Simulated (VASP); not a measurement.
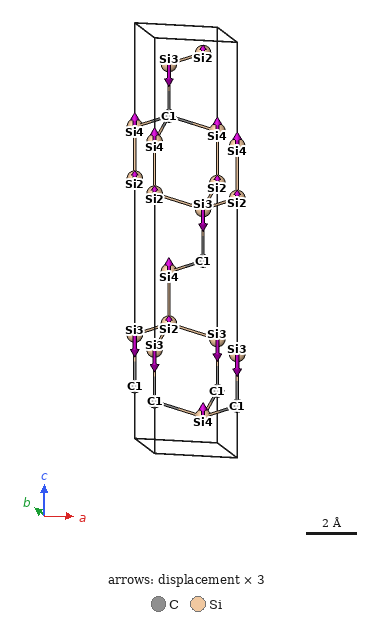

A relaxation of a crystal of Si₃C (a generated structure, set up in R3m). The starting structure is drawn; purple arrows show the displacements (the part carried along by the change of the cell is left out), 3 times their true length.

The picture is a ball-and-stick view of the conventional cell (3 times the calculation's cell), seen slightly off an axis. Lengths and directions refer to the drawn axes.

The run lets cell and atoms move.

The calculation used Kohn-Sham DFT of a periodic cell, PBEsol, VASP PAW PBE potentials, recommended (VASP).

Input
```
SYSTEM = Si3C
PREC = Accurate ; ENCUT = 200
EDIFF = 1E-7 ; ISMEAR = 0
SIGMA = 0.02 ; LREAL = .False.
LASPH = .True. ; NELM = 60
ALGO = Fast ; ISIF = 3
LWAVE = .False. ; LCHARG = .False.
GGA = PS ; IBRION = 2
NSW = 60 ; EDIFFG = -0.02
```

Run as
```bash
cat potpaw_PBE.64/C/POTCAR potpaw_PBE.64/Si/POTCAR > POTCAR
mpirun -np 1 vasp_std > vasp.out
```

Atoms of which element are displaced furthest, and by how much?

Silicon: up to 0.32 Å, against 0.01 Å for carbon.

What did the optimiser do to the structure, and how much energy did it gain?

The atom that moves furthest relative to the cell is Si3 (0.32 Å along −c). Largest moves by element: Si 0.32 Å, C 0.01 Å. Cell: a = b 3.517 → 3.259 Å (−7.4 %), c 17.232 → 17.583 Å (+2.0 %). Volume −12.4 %. Some distances before and after: Si3–Si4 3.517 → 3.051 Å, C1–Si3 2.154 → 1.884 Å, C1–Si4 2.154 → 1.951 Å, Si2–Si4 2.154 → 2.284 Å. Bond angles that change, for instance: Si3–Si2–Si3 109.5° → 94.6°, Si3–Si2–Si4 109.5° → 122.0°, C1–Si3–Si2 109.5° → 122.0°. The space group stays R3m (No. 160). After 14 geometry steps the energy has fallen by 1.475 eV per cell of the calculation. Largest force component: 2.7 eV/Å at the start, 0.0071 eV/Å at the end. Pressure: −5.39 GPa at the start and 0.00 GPa at the end. The volume changes by over a tenth within one run on a fixed set of plane waves, so the end point should be relaxed again from the new cell.

Cost: the PBEsol cell relaxation behind this (4 atoms in its input) took 49 s of wall time on one MPI rank of Intel Xeon Platinum 8559C (Emerald Rapids). The host was shared with other jobs, which can slow a run.

A second look at the settings:

A setting needs another look in the VASP run above. ENCUT = 200 eV lies below the default cutoff (ENMAX) of the C potential. An incomplete basis shows most in the stress, where it acts as a false pressure (Pulay stress), and so also in a relaxed cell. The usual choice for stresses is about 1.3 times the largest ENMAX.

The run was repeated with this line in the INCAR, and nothing else changed:

```
ENCUT = 520
```

|  | first run | second run |
| --- | --- | --- |
| relaxed volume per atom (Å³) | 13.48 | 14.32 |
| relaxed length of the first cell vector (Å) | 3.259 | 3.332 |
| relaxed length of the third cell vector (Å) | 6.155 | 6.262 |

With the change the relaxed volume per atom grows by 0.84 Å³ (6.2 %). As far as this setting goes, the second run's values are the better ones. But the second run ends far from its input cell, whose plane waves it kept, so it should be relaxed again from there. The other settings and the input cell are as before, and weren't tested. The table's cell vectors are those of the input file, which needn't be the axes named or drawn above.

Both runs used VASP 6.6.1, the later one in a build with local bug fixes that don't change this comparison. The second took 230 s on one core of an Intel Xeon 6975P-C, on a shared host.
